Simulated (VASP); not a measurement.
## InGaSbAs: geometry relaxation (part 3 of 8)

InGaSbAs (interface cell, 16 atoms in the cell); Kohn-Sham DFT of a periodic cell, LDA, VASP PAW LDA potentials, recommended, no spin polarisation (VASP 6.6.1); cutoff 220 eV, 3×2×1 k-mesh, Gaussian smearing of 0.05 eV. 

Geometry of the input (Å; fractional positions):
```
4.3290  0.0000  0.0000
0.0000  6.1222  0.0000
-0.0000  0.0000  17.3162
Ga 0.0000  0.0000  0.0000
Ga 0.5000  0.5000  0.1257
Ga -0.0000  0.0000  0.2514
Ga 0.5000  0.5000  0.3770
Sb -0.0000  0.2500  0.1257
Sb 0.5000  0.7500  0.0000
Sb -0.0000  0.2500  0.3770
Sb 0.5000  0.7500  0.2514
In -0.0000  0.0000  0.5027
In 0.5000  0.5000  0.6270
In -0.0000  0.0000  0.7514
In 0.5000  0.5000  0.8757
As -0.0000  0.2500  0.6270
As 0.5000  0.7500  0.5027
As -0.0000  0.2500  0.8757
As 0.5000  0.7500  0.7514
```

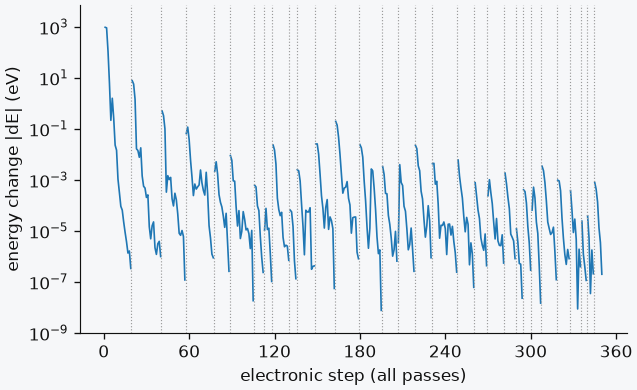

Fig. 1: Convergence of the self-consistent field: energy change |dE| against the electronic step. Each stretch between dotted lines is the SCF of one geometry step of a relaxation. The 31 ionic steps take 4 to 21 electronic steps each. The density is held fixed in the first few steps, and dE rises again when its update begins.

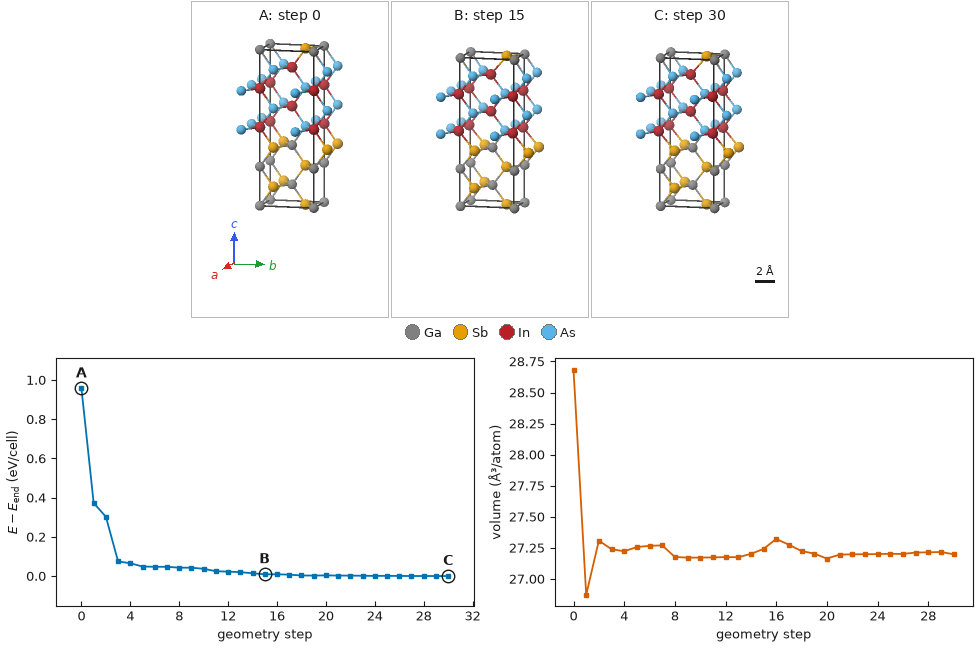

Fig. 2: Frames of the relaxation (ball-and-stick view of the cell of the calculation, with bonded neighbours outside it, seen slightly off an axis) above the curves, on which the letters mark them (steps are counted from 0).

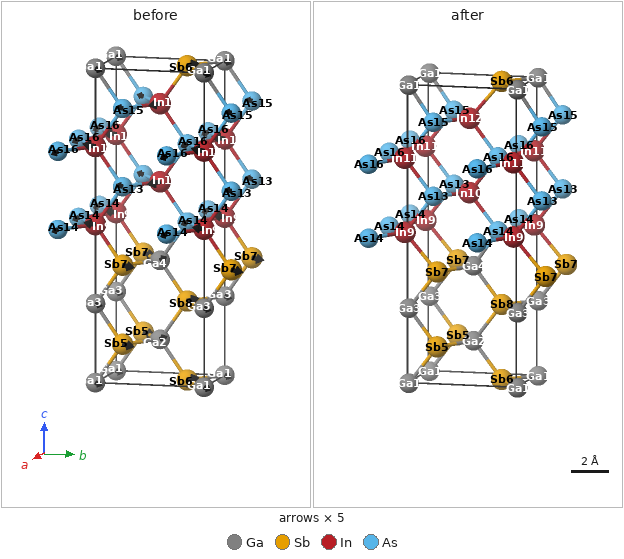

Fig. 3: Before (left) and after (right) the relaxation, at one scale (ball-and-stick view of the cell of the calculation, with bonded neighbours outside it, seen slightly off an axis). The black arrows give the displacements (without the part carried along by the change of the cell), magnified 5 times. Over 30 geometry steps the energy falls by 0.957 eV per cell of the calculation. The largest force component goes from 1 to 0.014 eV/Å. The largest moves relative to the cell, 0.16 Å, are those of In10 and In11. By element the largest moves are In 0.16 Å, Sb 0.14 Å, Ga 0.09 Å, As 0.09 Å. The drawn cell changes as follows: a stays at 4.329 Å, b stays at 6.122 Å, c 17.316 → 16.420 Å (−5.2 %); the volume changes by −5.2 %. Distances before and after: Ga4–As14 2.661 → 2.415 Å, Ga1–As15 2.641 → 2.416 Å, Sb6–In12 2.641 → 2.776 Å, Sb7–In9 2.661 → 2.775 Å. Among the angles that change: Ga3–Sb7–In9 109.8° → 101.7°, Ga2–Sb6–In12 109.5° → 101.9°, Sb6–In12–As16 109.2° → 101.7°. (Atoms are counted from 1 in the order of the input.)

## Parts of OUTCAR
```
SYSTEM = InGaSbAs
   EDIFF = 1E-6
   EDIFFG = -0.02
   ENCUT = 220
   IBRION = 2
   ISIF = 3
   ISMEAR = 0
   LASPH = .True.
   LREAL = .False.
   NELM = 60
   NSW = 40
   PREC = Accurate

 ion  position               nearest neighbor table
   1  0.000  0.000  0.000-  15 2.64   6 2.65   6 2.65   5 2.66
   2  0.500  0.500  0.126-   5 2.65   5 2.65   8 2.66   6 2.66
   3  0.000  0.000  0.251-   8 2.65   8 2.65   5 2.66   7 2.66
   4  0.500  0.500  0.377-   7 2.65   7 2.65  14 2.66   8 2.66
   5  0.000  0.250  0.126-   2 2.65   2 2.65   3 2.66   1 2.66
   6  0.500  0.750  0.000-  12 2.64   1 2.65   1 2.65   2 2.66
   7  0.000  0.250  0.377-   4 2.65   4 2.65   9 2.66   3 2.66
   8  0.500  0.750  0.251-   3 2.65   3 2.65   2 2.66   4 2.66
   9  0.000  0.000  0.503-  13 2.64  14 2.65  14 2.65   7 2.66
  10  0.500  0.500  0.627-  16 2.64  14 2.64  13 2.65  13 2.65
  11  0.000  0.000  0.751-  13 2.64  15 2.64  16 2.65  16 2.65
  12  0.500  0.500  0.876-   6 2.64  16 2.64  15 2.65  15 2.65
  13  0.000  0.250  0.627-  11 2.64   9 2.64  10 2.65  10 2.65
  14  0.500  0.750  0.503-  10 2.64   9 2.65   9 2.65   4 2.66
  15  0.000  0.250  0.876-   1 2.64  11 2.64  12 2.65  12 2.65
  16  0.500  0.750  0.751-  10 2.64  12 2.64  11 2.65  11 2.65

  LATTYP: Found a simple orthorhombic cell.
 ALAT       =     4.3290250800
 B/A-ratio  =     1.4142135624
 C/A-ratio  =     4.0000318767

  Lattice vectors:

 A1 = (   4.3290250800,   0.0000000000,   0.0000000000)
 A2 = (   0.0000000000,   6.1221659800,   0.0000000000)
 A3 = (   0.0000000000,   0.0000000000,  17.3162383149)

Analysis of symmetry for initial positions (statically):
=====================================================================
 Subroutine PRICEL returns:
 Original cell was already a primitive cell.

 Routine SETGRP: Setting up the symmetry group for a
 simple orthorhombic supercell.

 Subroutine GETGRP returns: Found  2 space group operations
 (whereof  2 operations were pure point group operations)
 out of a pool of  8 trial point group operations.

The static configuration has the point symmetry C_1h.

Analysis of symmetry for dynamics (positions and initial velocities):
=====================================================================
 Subroutine PRICEL returns:
 Original cell was already a primitive cell.

 Routine SETGRP: Setting up the symmetry group for a
 simple orthorhombic supercell.

 Subroutine GETGRP returns: Found  2 space group operations
 (whereof  2 operations were pure point group operations)
 out of a pool of  8 trial point group operations.

The dynamic configuration has the point symmetry C_1h.

 Subroutine INISYM returns: Found  2 space group operations
 (whereof  2 operations are pure point group operations),
 and found     1 'primitive' translations

----------------------------------------------------------------------------------------

                                     Primitive cell

  volume of cell :     458.9324

  direct lattice vectors                    reciprocal lattice vectors
     4.329025080  0.000000000  0.000000000     0.230998893  0.000000000  0.000000000
     0.000000000  6.122165980  0.000000000     0.000000000  0.163340883  0.000000000
     0.000000000  0.000000000 17.316238315     0.000000000  0.000000000  0.057749263

  length of vectors
     4.329025080  6.122165980 17.316238315     0.230998893  0.163340883  0.057749263

  position of ions in fractional coordinates (direct lattice)
     0.000000000  0.000000000  0.000000000
     0.500000000  0.500000000  0.125675692
     0.000000000  0.000000000  0.251351384
     0.500000000  0.500000000  0.377027076
     0.000000000  0.250000000  0.125675692
     0.500000000  0.750000000  0.000000000
     0.000000000  0.250000000  0.377027076
     0.500000000  0.750000000  0.251351384
     0.000000000  0.000000000  0.502702769
     0.500000000  0.500000000  0.627027076
     0.000000000  0.000000000  0.751351384
     0.500000000  0.500000000  0.875675692
     0.000000000  0.250000000  0.627027076
     0.500000000  0.750000000  0.502702769
     0.000000000  0.250000000  0.875675692
     0.500000000  0.750000000  0.751351384

  ion indices of the primitive-cell ions
   primitive index   ion index
                 1           1
                 2           2
                 3           3
                 4           4
                 5           5
                 6           6
                 7           7
                 8           8
                 9           9
                10          10
                11          11
                12          12
                13          13
                14          14
                15          15
                16          16

----------------------------------------------------------------------------------------

 KPOINTS: k-points

Automatic generation of k-mesh.
 Grid dimensions read from file:
 generate k-points for:    3    2    1

 Generating k-lattice:

  Cartesian coordinates                     Fractional coordinates (reciprocal lattice)
     0.076999631  0.000000000  0.000000000     0.333333333  0.000000000  0.000000000
     0.000000000  0.081670442  0.000000000     0.000000000  0.500000000  0.000000000
     0.000000000  0.000000000  0.057749263     0.000000000  0.000000000  1.000000000

  Length of vectors
     0.076999631  0.081670442  0.057749263

  Shift w.r.t. Gamma in fractional coordinates (k-lattice)
     0.000000000  0.000000000  0.000000000

 Subroutine IBZKPT returns following result:
 ===========================================

 Found      4 irreducible k-points:

 Following reciprocal coordinates:
            Coordinates               Weight
  0.000000  0.000000  0.000000      1.000000
  0.333333  0.000000  0.000000      2.000000
  0.000000  0.500000  0.000000      1.000000
  0.333333  0.500000  0.000000      2.000000
   k-points           NKPTS =      4   k-points in BZ     NKDIM =      4   number of bands    NBANDS=     88
   number of dos      NEDOS =    301   number of ions     NIONS =     16
   total plane-waves  NPLWV =  60480
   dimension x,y,z NGX =    24 NGY =   30 NGZ =   84
   dimension x,y,z NGXF=    48 NGYF=   60 NGZF=  168
   ions per type =               4   4   4   4
   NGX,Y,Z   is equivalent  to a cutoff of   9.22,  8.15,  8.06 a.u.
   NGXF,Y,Z  is equivalent  to a cutoff of  18.43, 16.29, 16.13 a.u.
 SYSTEM =  InGaSbAs
   PREC   = accura    normal or accurate (medium, high low for compatibility)
   ISTART =      0    job   : 0-new  1-cont  2-samecut
   ICHARG =      2    charge: 1-file 2-atom 10-const
   ISPIN  =      1    spin polarized calculation?
   LNONCOLLINEAR =      F non collinear calculations
   LSORBIT =      F    spin-orbit coupling
   LASPH  =      T    aspherical Exc in radial PAW
   ENCUT  =  220.0 eV  16.17 Ry    4.02 a.u.   5.24  7.40 20.94*2*pi/ulx,y,z
   NELM   =     60;   NELMIN=  2; NELMDL= -5     # of ELM steps
   EDIFF  = 0.1E-05   stopping-criterion for ELM
   LREAL  =      F    real-space projection
   EDIFFG = -.2E-01   stopping-criterion for IOM
   NSW    =     40    number of steps for IOM
   IBRION =      2    ionic relax: 0-MD 1-quasi-New 2-CG
   NFREE  =      1    steps in history (QN), initial steepest desc. (CG)
   ISIF   =      3    stress and relaxation
   ISYM   =      2    0-nonsym 1-usesym 2-fastsym
   POTIM  = 0.5000    time-step for ionic-motion
   TEBEG  =    0.0;   TEEND  =   0.0 temperature during run
   PSTRESS=    0.0 pullay stress
   NELECT =     144.0000    total number of electrons
   NUPDOWN=      -1.0000    fix difference up-down
   EMIN   =  10.00;   EMAX   =-10.00  energy-range for DOS
   EFERMI =   0.00;   METHOD = LEGACY
   ISMEAR =     0;   SIGMA  =   0.05  broadening in eV -4-tet -1-fermi 0-gaus
   EFERMI_NEDOS =   21; number of points for ismear=-14 and -15
   IALGO  =     68    algorithm
   IMIX   =      4    mixing-type and parameters
     AMIX     =   0.40;   BMIX     =  1.00
     AMIX_MAG =   1.60;   BMIX_MAG =  1.00
  volume/ion in A,a.u.               =      28.68       193.56
  Fermi-wavevector in a.u.,A,eV,Ry     =   1.112447  2.102220 16.837737  1.237539
  Thomas-Fermi vector in A             =   2.249021
   LORBIT       =      0    0 simple, 1 ext, 2 COOP (PROOUT), +10 PAW based schemes
   GGA     = CA    functional components
   LHFCALC =     F    Hartree Fock is set to
   AEXX    =    0.0000 exact exchange contribution
   IVDW    =     0    specifies the selected vdW correction
   LEPSILON=     F    determine dielectric tensor
   LRPA    =     F    only Hartree local field effects (RPA)
 conjugate gradient relaxation of ions
 non-spin polarized calculation
 RMM-DIIS sequential band-by-band and
 Gauss-broadening in eV      SIGMA  =   0.05
  energy-cutoff  :      220.00
  volume of cell :      458.93
 maximum number of plane-waves:      3438
 NGX is ok and might be reduce to    24
   NGX = 11   NGY = 15   NGZ = 41

--------------------------------------- Ionic step        1  -------------------------------------------

 number of electron     144.0000266 magnetization

 Free energy of the ion-electron system (eV)
  ---------------------------------------------------
  ext. energy  EPLUGINS =         0.00000000
  ---------------------------------------------------
  free energy    TOTEN  =       -68.77581127 eV

  energy without entropy =      -68.76370489  energy(sigma->0) =      -68.76975808

 E-fermi :   4.3479     XC(G=0):  -9.3147

 val. band max:        4.3433517188   @ k =   0.0000   0.0000   0.0000
 cond. band min:       4.8013630220   @ k =   0.0000   0.5000   0.0000
 fundamental gap:      0.4580113032
 Fermi energy:         4.3478773109

 k-point     1 :       0.0000    0.0000    0.0000
  band No.  band energies     occupation
      1     -11.0061      2.00000
      2     -10.9882      2.00000
      3     -10.9773      2.00000
      4     -10.9636      2.00000
      5     -10.9601      2.00000
      6     -10.9581      2.00000
      7     -10.9501      2.00000
      8     -10.9355      2.00000
      9     -10.9280      2.00000
     10     -10.9268      2.00000
     11     -10.9237      2.00000
     12     -10.9177      2.00000
     13     -10.9159      2.00000
     14     -10.9137      2.00000
     15     -10.9111      2.00000
     16     -10.9103      2.00000
     17     -10.8907      2.00000
     18     -10.8872      2.00000
     19     -10.8711      2.00000
     20     -10.8670      2.00000
     21     -10.2395      2.00000
     22     -10.2326      2.00000
     23     -10.2164      2.00000
     24     -10.2060      2.00000
     25     -10.1175      2.00000
     26     -10.1049      2.00000
     27     -10.1025      2.00000
     28     -10.0675      2.00000
     29     -10.0536      2.00000
     30     -10.0439      2.00000
     31     -10.0388      2.00000
     32     -10.0387      2.00000
     33     -10.0255      2.00000
     34     -10.0109      2.00000
     35     -10.0032      2.00000
     36      -9.9843      2.00000
     37      -9.9517      2.00000
     38      -9.9344      2.00000
     39      -9.9224      2.00000
     40      -9.9156      2.00000
     41      -7.3478      2.00000
     42      -6.9126      2.00000
     43      -6.7811      2.00000
     44      -5.9812      2.00000
     45      -5.8491      2.00000
     46      -5.5234      2.00000
     47      -5.0418      2.00000
     48      -4.7039      2.00000
     49      -2.2822      2.00000
     50      -1.8984      2.00000
     51      -1.5791      2.00000
     52      -0.9012      2.00000
     53      -0.8756      2.00000
     54       0.9286      2.00000
     55       0.9447      2.00000
     56       1.1939      2.00000
     57       1.2676      2.00000
     58       1.3752      2.00000
     59       1.4450      2.00000
     60       1.9278      2.00000
     61       1.9431      2.00000
     62       2.3054      2.00000
     63       2.3128      2.00000
     64       3.0768      2.00000
     65       3.1001      2.00000
     66       3.2221      2.00000
     67       3.2261      2.00000
     68       3.9956      2.00000
     69       4.0596      2.00000
     70       4.0672      2.00000
     71       4.3136      1.66759
     72       4.3375      1.23056
     73       4.3434      1.10185
     74       5.4738      0.00000
     75       5.6081      0.00000
     76       5.8726      0.00000
     77       5.9228      0.00000
     78       5.9428      0.00000
     79       6.1685      0.00000
     80       6.4786      0.00000
     81       6.5083      0.00000
     82       7.3548      0.00000
     83       7.4003      0.00000
     84       7.4083      0.00000

 k-point     2 :       0.3333    0.0000    0.0000
  band No.  band energies     occupation
      1     -11.0029      2.00000
      2     -11.0003      2.00000
      3     -10.9794      2.00000
      4     -10.9747      2.00000
      5     -10.9621      2.00000
      6     -10.9597      2.00000
      7     -10.9445      2.00000
      8     -10.9393      2.00000
      9     -10.9359      2.00000
     10     -10.9324      2.00000
     11     -10.9259      2.00000
     12     -10.9231      2.00000
     13     -10.9226      2.00000
     14     -10.9172      2.00000
     15     -10.9080      2.00000
     16     -10.9028      2.00000
     17     -10.8930      2.00000
     18     -10.8866      2.00000
     19     -10.8756      2.00000
     20     -10.8695      2.00000
     21     -10.2380      2.00000
     22     -10.2280      2.00000
     23     -10.2180      2.00000
     24     -10.2067      2.00000
     25     -10.1726      2.00000
     26     -10.1483      2.00000
     27     -10.0784      2.00000
     28     -10.0659      2.00000
     29     -10.0516      2.00000
     30     -10.0454      2.00000
     31     -10.0366      2.00000
     32     -10.0334      2.00000
     33     -10.0148      2.00000
     34     -10.0051      2.00000
     35      -9.9910      2.00000
     36      -9.9881      2.00000
     37      -9.9454      2.00000
     38      -9.9381      2.00000
     39      -9.9245      2.00000
     40      -9.9196      2.00000
     41      -6.6835      2.00000
     42      -6.2951      2.00000
     43      -6.0997      2.00000
     44      -5.6397      2.00000
     45      -5.6203      2.00000
     46      -5.2489      2.00000
     47      -4.8164      2.00000
     48      -4.7581      2.00000
     49      -2.1509      2.00000
     50      -2.0825      2.00000
     51      -1.6741      2.00000
     52      -1.3809      2.00000
     53      -1.3175      2.00000
     54      -0.2149      2.00000
     55      -0.1859      2.00000
     56       0.4232      2.00000
     57       0.8130      2.00000
     58       1.1809      2.00000
     59       1.2236      2.00000
     60       1.5599      2.00000
```

(Continued in part 4 of 8.)

Cost: the LDA cell relaxation behind this (16 atoms in its input) took 4.7 min (wall time) on 8 MPI ranks of Intel Xeon Platinum 8488C (Sapphire Rapids). Command: `mpirun -np 8 vasp_std > vasp.out`. The host was shared with other jobs, which can slow a run.

Follow-up:

There is a fault in the input of the VASP run above. ENCUT = 220 eV lies below the default cutoff (ENMAX) of the Ga_d potential. An incomplete basis shows most in the stress, where it acts as a false pressure (Pulay stress), and so also in a relaxed cell. The usual choice for stresses is about 1.3 times the largest ENMAX.

The run was repeated with this line in the INCAR, all else as before:

```
ENCUT = 380
```

|  | first run | second run |
| --- | --- | --- |
| relaxed volume per atom (Å³) | 27.20 | 28.38 |
| relaxed length of the third cell vector (Å) | 16.420 | 17.135 |
| gap on the k mesh (eV) | 0.26 | 0.12 |

With the change the relaxed volume per atom grows by 1.18 Å³ (4.3 %) and the gap falls by 0.14 eV. As far as this setting goes, the second run's values are the better ones. The other settings and the input cell are as before, and weren't tested. The table's cell vectors are those of the input file, which needn't be the axes named or drawn above. Both runs hold part of the cell fixed (LATTICE_CONSTRAINTS).

Both runs used VASP 6.6.1, the later one in a build with local bug fixes that don't change this comparison. The second took 56 min on one core of an Intel Xeon Platinum 8259CL, on a shared host.
